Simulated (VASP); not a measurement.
# Geometry relaxation, with input and output: Ga$_{2}$PN (part 4 of 4)

Ga$_{2}$PN (P1, 8 atoms in the cell); Kohn-Sham DFT of a periodic cell, PBE, VASP PAW PBE potentials, recommended, no spin polarisation (VASP 6.6.1); cutoff 520 eV, 5×5×5 k-mesh, Gaussian smearing of 0.05 eV. The structure was built on a prototype by a generator; it need not be a known phase.

Geometry of the input (Å; fractional positions):
```
-2.5939  2.5553  4.9841
2.5767  -2.5523  4.9738
2.5453  2.5037  -4.9826
Ga 0.5863  0.6315  0.4504
Ga 0.1905  0.1198  0.5590
Ga 0.8627  0.4193  0.0401
Ga 0.3742  0.8071  0.9204
P  0.9887  0.0032  0.9863
P  0.7568  0.2567  0.5098
N  0.4879  0.5044  0.9918
N  0.2330  0.7496  0.4912
```

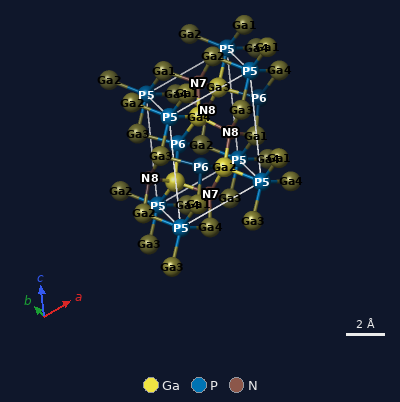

Figure 1. The geometry at step 12, counting from 0 (ball-and-stick view of the reduced cell, seen slightly off an axis; neighbours outside the cell are drawn fainter; atoms are numbered from 1 in the order of the input).

## Trajectory as extended XYZ, continued
```
8
Lattice="-2.5311 2.5287 4.9594 2.5241 -2.5236 4.9536 2.5288 2.5217 -4.9568" Properties=species:S:1:pos:R:3:forces:R:3 step=9 energy=-41.48290
Ga    1.2536    0.9621    3.7363   -0.0544  -0.0107   0.0046
Ga    1.2477    1.5371   -1.2338    0.0332  -0.0369   0.0495
Ga   -0.9931    1.2354    6.2002    0.0341   0.0505   0.0566
Ga    3.4849    1.2371    1.2612    0.0155   0.0291  -0.0540
P    -0.0082    5.0381    0.0223   -0.0452  -0.0348  -0.0397
P    -0.0166    2.5082    2.4954   -0.0156  -0.0095  -0.0031
N     2.5205    2.4984    0.0096   -0.0454   0.0429   0.0276
N     2.5001   -0.0188    2.4919    0.0778  -0.0307  -0.0416
8
Lattice="-2.5244 2.5263 4.9530 2.5209 -2.5208 4.9487 2.5238 2.5207 -4.9502" Properties=species:S:1:pos:R:3:forces:R:3 step=10 energy=-41.48523
Ga    1.2513    0.9604    3.7319   -0.0304  -0.0222  -0.0234
Ga    1.2491    1.5334   -1.2287   -0.0104  -0.0118   0.0397
Ga   -0.9881    1.2390    6.1973    0.0119   0.0346   0.0530
Ga    3.4805    1.2384    1.2547    0.0177   0.0386   0.0025
P     2.5095    2.5087    4.9681    0.0106   0.0118  -0.0201
P    -0.0152    2.5061    2.4928    0.0018  -0.0229  -0.0243
N     2.5146    2.5018    0.0132   -0.0375   0.0028   0.0015
N     2.5024   -0.0169    2.4898    0.0363  -0.0310  -0.0288
8
Lattice="-2.5224 2.5256 4.9511 2.5199 -2.5200 4.9473 2.5224 2.5204 -4.9483" Properties=species:S:1:pos:R:3:forces:R:3 step=11 energy=-41.48536
Ga    1.2507    0.9599    3.7306   -0.0277  -0.0274  -0.0327
Ga    1.2494    1.5324   -1.2272   -0.0212  -0.0069   0.0429
Ga   -0.9866    1.2400    6.1965    0.0085   0.0307   0.0521
Ga    3.4792    1.2388    1.2527    0.0150   0.0409   0.0151
P     2.5076    2.5070    4.9658    0.0324   0.0309  -0.0131
P    -0.0148    2.5055    2.4920    0.0062  -0.0276  -0.0311
N     2.5129    2.5028    0.0143   -0.0362  -0.0097  -0.0075
N     2.5030   -0.0163    2.4892    0.0229  -0.0308  -0.0257
8
Lattice="-2.5233 2.5259 4.9520 2.5204 -2.5204 4.9480 2.5231 2.5205 -4.9492" Properties=species:S:1:pos:R:3:forces:R:3 step=12 energy=-41.48533
Ga    1.2510    0.9601    3.7312   -0.0401  -0.0317  -0.0310
Ga    1.2493    1.5329   -1.2279    0.0002  -0.0241   0.0598
Ga   -0.9873    1.2395    6.1969    0.0130   0.0518   0.0674
Ga    3.4798    1.2386    1.2536    0.0159   0.0448  -0.0167
P     2.5085    2.5078    4.9669    0.0199   0.0206  -0.0175
P    -0.0150    2.5058    2.4924    0.0020  -0.0251  -0.0292
N     2.5137    2.5024    0.0138   -0.0381  -0.0047  -0.0044
N     2.5027   -0.0166    2.4895    0.0273  -0.0315  -0.0282
8
Lattice="-2.5228 2.5257 4.9515 2.5201 -2.5201 4.9476 2.5227 2.5204 -4.9486" Properties=species:S:1:pos:R:3:forces:R:3 step=13 energy=-41.48536
Ga    1.2508    0.9600    3.7309   -0.0275  -0.0233  -0.0299
Ga    1.2494    1.5326   -1.2275   -0.0191  -0.0072   0.0426
Ga   -0.9869    1.2398    6.1966    0.0080   0.0284   0.0477
Ga    3.4795    1.2387    1.2531    0.0141   0.0396   0.0144
P     2.5080    2.5074    4.9662    0.0289   0.0278  -0.0141
P    -0.0149    2.5056    2.4922    0.0058  -0.0266  -0.0293
N     2.5133    2.5026    0.0141   -0.0353  -0.0078  -0.0057
N     2.5029   -0.0164    2.4893    0.0251  -0.0307  -0.0257
8
Lattice="-2.5225 2.5266 4.9517 2.5245 -2.5238 4.9516 2.5216 2.5233 -4.9503" Properties=species:S:1:pos:R:3:forces:R:3 step=14 energy=-41.48627
Ga    1.2508    0.9574    3.7309   -0.0011  -0.0023  -0.0202
Ga    1.2499    1.5321   -1.2240   -0.0170   0.0055  -0.0072
Ga   -0.9840    1.2427    6.2032   -0.0179   0.0046   0.0041
Ga    3.4831    1.2413    1.2528    0.0035   0.0115   0.0128
P     2.5109    2.5065    4.9666    0.0219   0.0063   0.0116
P    -0.0140    2.5050    2.4909    0.0110  -0.0024  -0.0058
N     2.5114    2.5056    0.0155   -0.0101  -0.0135  -0.0029
N     2.5097   -0.0188    2.4901    0.0097  -0.0096   0.0076
```

## Results in brief

| quantity | value |
| --- | --- |
| outcome | converged |
| space group (tolerance 0.01 Å) | P1 (1) → I-42d (122) |
| electrons treated | 72 |
| free energy | −41.4863 eV |
| Fermi energy | 5.174 eV |
| gap on the k-point mesh | 1.13 eV |
| pressure | 0.16 GPa |
| final volume | 126.18 Å³ |
| largest force (length of the vector) at the end | 0.026 eV/Å |
| final cell | a = 6.105 Å, b = 6.104 Å, c = 6.102 Å, α = 131.16°, β = 131.12°, γ = 71.58° |
| hardware | 4 threads of Intel Xeon (Granite Rapids), 64 GiB of memory available, shared host |
| wall time | 5.2 min (CPU time 19 min) |
| peak memory | 0.35 GiB |

A second look at the settings:

The output of the VASP run above holds a warning:

```
You have a (more or less) 'small supercell' and for smaller cells
it is recommended to use the reciprocal-space projection scheme!
The real-space optimization is not efficient for small cells and it
is also less accurate ...
Therefore, set LREAL=.FALSE. in the INCAR file.
```

LREAL = Auto evaluates the projectors on a real-space grid. That approximation is meant to save time in large cells, and LREAL = .FALSE. avoids its error.

The run was repeated with this line in the INCAR, and nothing else changed:

```
LREAL = .FALSE.
```

The warning no longer appears.

|  | first run | second run |
| --- | --- | --- |
| energy per atom, σ → 0 (eV) | -5.1858 | -5.1860 |
| relaxed volume per atom (Å³) | 15.77 | 15.77 |
| relaxed length of the first cell vector (Å) | 6.105 | 6.104 |
| relaxed length of the second cell vector (Å) | 6.104 | 6.106 |
| relaxed length of the third cell vector (Å) | 6.102 | 6.104 |
| gap on the k mesh (eV) | 1.13 | 1.13 |

Here the values hardly move, which could only be known by checking.

Both runs used VASP 6.6.1, the later one in a build with local bug fixes. The second took 20 min on one core of an Intel Xeon 6975P-C, on a shared host.

Launch command:

```sh
cat potpaw_PBE.64/Ga_d/POTCAR potpaw_PBE.64/P/POTCAR potpaw_PBE.64/N/POTCAR > POTCAR
mpirun -np 4 vasp_std > vasp.out
```
